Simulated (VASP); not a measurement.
System: CdCl2.

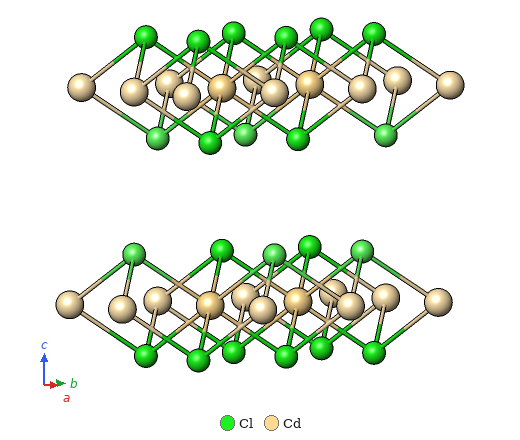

The structure (chlorine green, cadmium orange). 1×2×1 cells are drawn. Some periodic images of atoms are drawn too.

The cell holds 6 atoms: 4 Cl and 2 Cd. Its edges and angles: a = 3.850 Å, b = 3.850 Å, c = 23.730 Å, α = 90.0°, β = 90.0°, γ = 120.0°. It derives from CdCl2. Vacuum lies along c.

```xyz
6
Lattice="3.8500 0.0000 0.0000 -1.9250 3.3342 0.0000 0.0000 0.0000 23.7300" Properties=species:S:1:pos:R:3
Cl    0.0000    0.0000   16.1956
Cl    1.9250    1.1114   13.3669
Cl    0.0000    2.2228   10.3631
Cl    0.0000    0.0000    7.5344
Cd    0.0000    2.2228   14.7781
Cd    1.9250    1.1114    8.9519
```

Computed with VASP 6.6.1: PBEsol; plane waves and PAW (Cl, Cd). Run with PAW datasets (Cl, Cd), PAW release PBE 64, 9×9×1 k-mesh, ENCUT 300 eV, ISMEAR 0, SIGMA 0.05 eV. Semilocal band edges put the ionisation potential too low and the gap too small. The cell in the plane was kept as given and was not relaxed here.

**Question.** Give the electronic bands at this level of theory.

The 52 valence electrons fill 26 bands exactly, which allows a gap. The path shows a direct gap of 3.72 eV (valence top at Γ, conduction bottom at Γ).

The electronic bands at the labelled points (eV, zero at the valence-band top; v1 is the highest filled band, c1 the lowest empty one):

| point | v4 | v3 | v2 | v1 | c1 | c2 | c3 | c4 |
| --- | --- | --- | --- | --- | --- | --- | --- | --- |
| Γ | -0.05 | -0.05 | 0.00 | 0.00 | 3.72 | 4.26 | 6.10 | 6.12 |
| M | -0.33 | -0.13 | -0.02 | -0.01 | 4.67 | 4.94 | 6.83 | 7.23 |
| K | -0.36 | -0.28 | -0.28 | -0.20 | 5.41 | 5.41 | 8.37 | 8.55 |
| Γ | -0.05 | -0.05 | 0.00 | 0.00 | 3.72 | 4.26 | 6.10 | 6.12 |

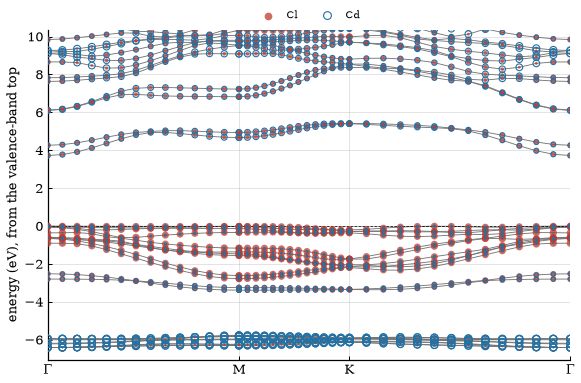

Electronic bands along the path; dots are coloured as in the legend, and their area grows with the weight.

Wall times in the study that this comes from, which may hold more runs than are used here (VASP, PBEsol, CdCl2, 6 atoms, k-mesh 9×9×1, cutoff 300 eV), all on 2 MPI ranks of Intel Xeon 6975P-C (Granite Rapids), shared host:

| run | runs | wall time |
| --- | --- | --- |
| relaxation of atoms | 1 | 38 s |
| SCF, bands and DOS | 1 | 41 s |
| partial density | 2 | 1.4 to 1.6 s each |

[Lines on the potential files, build, host, timing and source positions are cut from VASP's logs without a mark.]

[Logs are printed without paths, hosts, clocks, repeated set-up lines and the standing remarks that a program may print on its own settings, such as how far it seeks lower states.]

[Hosts, paths, dates, database ids (printed as entryN), source tags and the programs' standing remarks are cut or masked in the printed files.]

[Runs that stopped without an error message from VASP are left out.]

[In band tables of VASP the shares of atoms and orbitals are scaled to a sum of 1 inside the atoms' spheres.]
